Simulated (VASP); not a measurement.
# Geometry relaxation of Ni (part 2 of 2)

Continued. System: Ni (Fm-3m, 1 atom in the cell). Method: Kohn-Sham DFT of a periodic cell, PBE, VASP PAW PBE potentials, recommended, spin-polarised (VASP 6.6.1); cutoff 250 eV, 20×20×20 k-mesh, Gaussian smearing of 0.1 eV, collinear spins. The structure derives from an entry of the Crystallography Open Database.

Geometry of the input (Å; fractional positions):
```
0.0000  1.7335  1.7335
1.7335  0.0000  1.7335
1.7335  1.7335  0.0000
Ni 1.0000  0.0000  1.0000
```

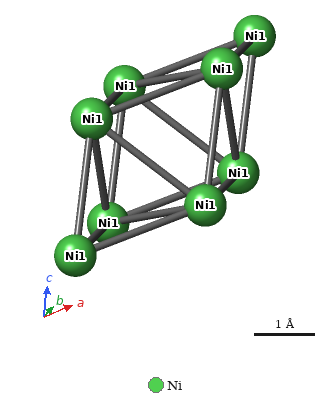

Fig. 1: The geometry at step 1, counting from 0 (ball-and-stick view of the cell of the calculation, seen slightly off an axis; atoms are numbered from 1 in the order of the input).

Parts of OUTCAR, continued:
```
 k-point     5 :       0.2000    0.0000    0.0000
  band No.  band energies     occupation
      1       2.2199      1.00000
      2       7.1211      1.00000
      3       7.6500      1.00000
      4       7.6500      1.00000
      5       8.6431      1.00000
      6       8.6431      1.00000
      7      27.5094      0.00000
      8      34.7255      0.00000
      9      36.6496      0.00000

 [... the levels of 18 k-points are left out ...]

 k-point    24 :      -0.3500    0.0500    0.0000
  band No.  band energies     occupation
      1       4.5769      1.00000
      2       7.5134      1.00000
      3       7.5645      1.00000
      4       7.7017      1.00000
      5       9.0237      1.00000
      6       9.3957      1.00000
      7      19.5049      0.00000
      8      32.2248      0.00000
      9      34.7055      0.00000

 [... further k-points ...]

 spin component 2

 k-point     1 :       0.0000    0.0000    0.0000
  band No.  band energies     occupation
      1       0.6529      1.00000
      2       8.1732      1.00000
      3       8.1732      1.00000
      4       8.1732      1.00000
      5       9.2773      1.00000
      6       9.2773      1.00000
      7      33.9778      0.00000
      8      38.2983      0.00000
      9      38.2983      0.00000

 k-point     2 :       0.0500    0.0000    0.0000
  band No.  band energies     occupation
      1       0.7542      1.00000
      2       8.1311      1.00000
      3       8.1860      1.00000
      4       8.1860      1.00000
      5       9.2386      1.00000
      6       9.2386      1.00000
      7      33.7460      0.00000
      8      36.9317      0.00000
      9      38.0989      0.00000

 k-point     3 :       0.1000    0.0000    0.0000
  band No.  band energies     occupation
      1       1.0548      1.00000
      2       8.0517      1.00000
      3       8.2553      1.00000
      4       8.2553      1.00000
      5       9.2152      1.00000
      6       9.2152      1.00000
      7      32.5487      0.00000
      8      35.4849      0.00000
      9      37.6676      0.00000

 k-point     4 :       0.1500    0.0000    0.0000
  band No.  band energies     occupation
      1       1.5434      1.00000
      2       7.9278      1.00000
      3       8.3285      1.00000
      4       8.3285      1.00000
      5       9.2031      1.00000
      6       9.2031      1.00000
      7      30.2044      0.00000
      8      34.9656      0.00000
      9      37.1720      0.00000

 k-point     5 :       0.2000    0.0000    0.0000
  band No.  band energies     occupation
      1       2.1977      1.00000
      2       7.8018      1.00000
      3       8.3678      1.00000
      4       8.3678      1.00000
      5       9.2512      1.00000
      6       9.2512      1.00000
      7      27.6098      0.00000
      8      34.6039      0.00000
      9      36.7189      0.00000

 [... the levels of 18 k-points are left out ...]

 k-point    24 :      -0.3500    0.0500    0.0000
  band No.  band energies     occupation
      1       4.7973      1.00000
      2       8.0447      1.00000
      3       8.1498      1.00000
      4       8.1860      1.00000
      5       9.7434      0.99888
      6      10.0790      0.04555
      7      19.7491      0.00000
      8      32.1785      0.00000
      9      34.7205      0.00000

 [... further k-points ...]

------------------------ aborting loop because EDIFF is reached ----------------------------------------

  FORCE on cell =-STRESS in cart. coord.  units (eV):
  Direction    XX          YY          ZZ          XY          YZ          ZX
  --------------------------------------------------------------------------------------
  -------------------------------------------------------------------------------------
  Total       -0.3355651     -0.3355651     -0.3355651      0.0000000      0.0000000      0.0000000
  in kB      -51.6005461    -51.6005461    -51.6005461      0.0000000      0.0000000      0.0000000
  external PRESSURE =     -51.6005461 kB  Pullay stress =       0.0000000 kB

 VOLUME and BASIS-vectors are now :
 -----------------------------------------------------------------------------
  energy-cutoff  :      250.00
  volume of cell :       10.42
      direct lattice vectors                 reciprocal lattice vectors
     0.000000000  1.733541986  1.733541986    -0.288426819  0.288426819  0.288426819
     1.733541986  0.000000000  1.733541986     0.288426819 -0.288426819  0.288426819
     1.733541986  1.733541986  0.000000000     0.288426819  0.288426819 -0.288426819

 POSITION                                       TOTAL-FORCE (eV/Angst)
 -----------------------------------------------------------------------------------
      0.00000      0.00000      0.00000         0.000000      0.000000      0.000000
 -----------------------------------------------------------------------------------
    total drift:                               -0.000000     -0.000000      0.000000

  FREE ENERGIE OF THE ION-ELECTRON SYSTEM (eV)
  ---------------------------------------------------
  free  energy   TOTEN  =        -5.4331687254 eV

  energy  without entropy=       -5.4248080013  energy(sigma->0) =       -5.42898836

--------------------------------------- Ionic step        2  -------------------------------------------

 number of electron       9.9999981 magnetization       0.6130077

------------------------ aborting loop because EDIFF is reached ----------------------------------------

  FORCE on cell =-STRESS in cart. coord.  units (eV):
  Direction    XX          YY          ZZ          XY          YZ          ZX
  --------------------------------------------------------------------------------------
  -------------------------------------------------------------------------------------
  Total        0.8035352      0.8035352      0.8035352      0.0000000      0.0000000      0.0000000
  in kB      129.7617747    129.7617747    129.7617747      0.0000000      0.0000000      0.0000000
  external PRESSURE =     129.7617747 kB  Pullay stress =       0.0000000 kB

 VOLUME and BASIS-vectors are now :
 -----------------------------------------------------------------------------
  energy-cutoff  :      250.00
  volume of cell :        9.92
      direct lattice vectors                 reciprocal lattice vectors
    -0.000000000  1.705478452  1.705478452    -0.293172863  0.293172863  0.293172863
     1.705478452  0.000000000  1.705478452     0.293172863 -0.293172863  0.293172863
     1.705478452  1.705478452  0.000000000     0.293172863  0.293172863 -0.293172863

 POSITION                                       TOTAL-FORCE (eV/Angst)
 -----------------------------------------------------------------------------------
      1.70548      1.70548      0.00000        -0.000000     -0.000000      0.000000
 -----------------------------------------------------------------------------------
    total drift:                                0.000000      0.000000      0.000000

  FREE ENERGIE OF THE ION-ELECTRON SYSTEM (eV)
  ---------------------------------------------------
  free  energy   TOTEN  =        -5.4217359741 eV

  energy  without entropy=       -5.4139124777  energy(sigma->0) =       -5.41782423

--------------------------------------- Ionic step        3  -------------------------------------------

 number of electron       9.9999956 magnetization       0.6168396

 Free energy of the ion-electron system (eV)
  ---------------------------------------------------
  ext. energy  EPLUGINS =         0.00000000
  ---------------------------------------------------
  free energy    TOTEN  =        -5.43558324 eV

  energy without entropy =       -5.42738441  energy(sigma->0) =       -5.43148382

 E-fermi :  10.1778     XC(G=0): -13.5948

 val. band max:       10.1777800150   @ k =   0.4000   0.2000   0.0000
 cond. band min:      10.1789398827   @ k =   0.4500   0.1500   0.0500
 fundamental gap:      0.0011598677
 Fermi energy:        10.1778383502

 spin component 1

 k-point     1 :       0.0000    0.0000    0.0000
  band No.  band energies     occupation
      1       0.7954      1.00000
      2       7.6111      1.00000
      3       7.6111      1.00000
      4       7.6111      1.00000
      5       8.9018      1.00000
      6       8.9018      1.00000
      7      34.4680      0.00000
      8      38.7675      0.00000
      9      38.7675      0.00000

 k-point     2 :       0.0500    0.0000    0.0000
  band No.  band energies     occupation
      1       0.8978      1.00000
      2       7.5722      1.00000
      3       7.6239      1.00000
      4       7.6239      1.00000
      5       8.8648      1.00000
      6       8.8648      1.00000
      7      34.2172      0.00000
      8      37.3795      0.00000
      9      38.5551      0.00000

 k-point     3 :       0.1000    0.0000    0.0000
  band No.  band energies     occupation
      1       1.2009      1.00000
      2       7.5011      1.00000
      3       7.6935      1.00000
      4       7.6935      1.00000
      5       8.8406      1.00000
      6       8.8406      1.00000
      7      32.9459      0.00000
      8      35.9546      0.00000
      9      38.1007      0.00000

 k-point     4 :       0.1500    0.0000    0.0000
  band No.  band energies     occupation
      1       1.6921      1.00000
      2       7.3925      1.00000
      3       7.7733      1.00000
      4       7.7733      1.00000
      5       8.8214      1.00000
      6       8.8214      1.00000
      7      30.5339      0.00000
      8      35.4469      0.00000
      9      37.5835      0.00000

 k-point     5 :       0.2000    0.0000    0.0000
  band No.  band energies     occupation
      1       2.3453      1.00000
      2       7.2922      1.00000
      3       7.8342      1.00000
      4       7.8342      1.00000
      5       8.8466      1.00000
      6       8.8466      1.00000
      7      27.8863      0.00000
      8      35.0812      0.00000
      9      37.1139      0.00000

 [... the levels of 18 k-points are left out ...]

 k-point    24 :      -0.3500    0.0500    0.0000
  band No.  band energies     occupation
      1       4.7135      1.00000
      2       7.6917      1.00000
      3       7.7450      1.00000
      4       7.8799      1.00000
      5       9.2375      1.00000
      6       9.6162      1.00000
      7      19.8384      0.00000
      8      32.5901      0.00000
      9      35.1288      0.00000

 [... further k-points ...]

 spin component 2

 k-point     1 :       0.0000    0.0000    0.0000
  band No.  band energies     occupation
      1       0.7646      1.00000
      2       8.3492      1.00000
      3       8.3493      1.00000
      4       8.3493      1.00000
      5       9.4780      1.00000
      6       9.4780      1.00000
      7      34.3128      0.00000
      8      38.7451      0.00000
      9      38.7451      0.00000

 k-point     2 :       0.0500    0.0000    0.0000
  band No.  band energies     occupation
      1       0.8670      1.00000
      2       8.3079      1.00000
      3       8.3640      1.00000
      4       8.3640      1.00000
      5       9.4421      1.00000
      6       9.4421      1.00000
      7      34.0882      0.00000
      8      37.3687      0.00000
      9      38.5494      0.00000

 k-point     3 :       0.1000    0.0000    0.0000
  band No.  band energies     occupation
      1       1.1707      1.00000
      2       8.2256      1.00000
      3       8.4341      1.00000
      4       8.4341      1.00000
      5       9.4177      1.00000
      6       9.4177      1.00000
      7      32.9231      0.00000
      8      35.8780      0.00000
      9      38.1240      0.00000

 k-point     4 :       0.1500    0.0000    0.0000
  band No.  band energies     occupation
      1       1.6643      1.00000
      2       8.0990      1.00000
      3       8.5094      1.00000
      4       8.5094      1.00000
      5       9.4053      1.00000
      6       9.4053      1.00000
      7      30.5913      0.00000
      8      35.3325      0.00000
      9      37.6333      0.00000

 k-point     5 :       0.2000    0.0000    0.0000
  band No.  band energies     occupation
      1       2.3248      1.00000
      2       7.9702      1.00000
      3       8.5501      1.00000
      4       8.5501      1.00000
      5       9.4541      1.00000
      6       9.4541      1.00000
      7      27.9888      0.00000
      8      34.9620      0.00000
      9      37.1839      0.00000

 [... the levels of 18 k-points are left out ...]

 k-point    24 :      -0.3500    0.0500    0.0000
  band No.  band energies     occupation
      1       4.9355      1.00000
      2       8.2195      1.00000
      3       8.3270      1.00000
      4       8.3649      1.00000
      5       9.9562      0.99914
      6      10.2988      0.04364
      7      20.0855      0.00000
      8      32.5423      0.00000
      9      35.1492      0.00000

 [... further k-points ...]

------------------------ aborting loop because EDIFF is reached ----------------------------------------

  FORCE on cell =-STRESS in cart. coord.  units (eV):
  Direction    XX          YY          ZZ          XY          YZ          ZX
  --------------------------------------------------------------------------------------
  -------------------------------------------------------------------------------------
  Total       -0.0010239     -0.0010239     -0.0010239     -0.0000000      0.0000000      0.0000000
  in kB       -0.1597113     -0.1597113     -0.1597113     -0.0000000      0.0000000      0.0000000
  external PRESSURE =      -0.1597113 kB  Pullay stress =       0.0000000 kB

 VOLUME and BASIS-vectors are now :
 -----------------------------------------------------------------------------
  energy-cutoff  :      250.00
  volume of cell :       10.27
      direct lattice vectors                 reciprocal lattice vectors
    -0.000000000  1.725318390  1.725318390    -0.289801583  0.289801583  0.289801583
     1.725318390  0.000000000  1.725318390     0.289801583 -0.289801583  0.289801583
     1.725318390  1.725318390  0.000000000     0.289801583  0.289801583 -0.289801583

 POSITION                                       TOTAL-FORCE (eV/Angst)
 -----------------------------------------------------------------------------------
      0.00000      0.00000      0.00000         0.000000      0.000000     -0.000000
 -----------------------------------------------------------------------------------
    total drift:                               -0.000000     -0.000000     -0.000000

  FREE ENERGIE OF THE ION-ELECTRON SYSTEM (eV)
  ---------------------------------------------------
  free  energy   TOTEN  =        -5.4355832365 eV

  energy  without entropy=       -5.4273844082  energy(sigma->0) =       -5.43148382

 reached required accuracy - stopping structural energy minimisation

 total charge

# of ion       s       p       d       tot
------------------------------------------
    1        0.522   0.548   8.365   9.434

 magnetization (x)

# of ion       s       p       d       tot
------------------------------------------
    1       -0.006  -0.026   0.657   0.625
```

CONTCAR:
```
Ni
   1.00000000000000
    -0.0000000000000000    1.7253183900787072    1.7253183900787072
     1.7253183900787072    0.0000000000000000    1.7253183900787072
     1.7253183900787072    1.7253183900787072    0.0000000000000000
  Ni
     1
Direct
     0.0000000000000000    0.0000000000000000    0.0000000000000000

  0.00000000E+00  0.00000000E+00  0.00000000E+00
```

Trajectory as extended XYZ (Å, eV, eV/Å), 3 frames, from step=0 to step=2:
```
1
Lattice="0.0000 1.7335 1.7335 1.7335 0.0000 1.7335 1.7335 1.7335 0.0000" Properties=species:S:1:pos:R:3:forces:R:3 step=0 energy=-5.43317
Ni    0.0000    0.0000    0.0000    0.0000   0.0000   0.0000
1
Lattice="-0.0000 1.7055 1.7055 1.7055 0.0000 1.7055 1.7055 1.7055 0.0000" Properties=species:S:1:pos:R:3:forces:R:3 step=1 energy=-5.42174
Ni    1.7055    1.7055    0.0000    0.0000   0.0000   0.0000
1
Lattice="-0.0000 1.7253 1.7253 1.7253 0.0000 1.7253 1.7253 1.7253 0.0000" Properties=species:S:1:pos:R:3:forces:R:3 step=2 energy=-5.43558
Ni    0.0000    0.0000    0.0000    0.0000   0.0000   0.0000
```

Results in brief:

| quantity | value |
| --- | --- |
| outcome | converged |
| space group (tolerance 0.01 Å) | Fm-3m (225) |
| electrons treated | 10 |
| free energy | −5.4356 eV |
| Fermi energy | 10.178 eV |
| gap on the k-point mesh | none (metallic) |
| net moment of the cell | 0.62 μB |
| pressure | −0.02 GPa |
| final volume | 10.27 Å³ |
| largest force (length of the vector) at the end | under 0.001 eV/Å |
| final cell | a = 2.440 Å, b = 2.440 Å, c = 2.440 Å, α = 60.00°, β = 60.00°, γ = 60.00° |
| wall time | 36 s |
| peak memory | 0.1 GiB |

Hardware used: one MPI rank of AMD EPYC 9R14 (Zen 4). The host was shared with other jobs.

Follow-up:

There is a fault in the input of the VASP run above. ENCUT = 250 eV lies below the default cutoff (ENMAX) of the Ni potential. An incomplete basis shows most in the stress, where it acts as a false pressure (Pulay stress), and so also in a relaxed cell. The usual choice for stresses is about 1.3 times the largest ENMAX.

So the calculation was run again with this line in the INCAR, and nothing else changed:

```
ENCUT = 360
```

|  | first run | second run |
| --- | --- | --- |
| relaxed volume per atom (Å³) | 10.27 | 10.86 |
| relaxed length of the first cell vector (Å) | 2.440 | 2.486 |
| size of the cell's net moment (μB) | 0.62 | 0.63 |

With the change the relaxed volume per atom grows by 0.59 Å³ (5.7 %). As far as this setting goes, the second run's values are the better ones. The other settings and the input cell are as before, and weren't tested.

Both runs used VASP 6.6.1, the later one in a build with local bug fixes that don't change this comparison. The second took 48 s on one core of an Intel Xeon Platinum 8375C, on a shared host.

Command line:

```sh
cat potpaw_PBE.64/Ni/POTCAR > POTCAR
mpirun -np 1 vasp_std > vasp.out
```
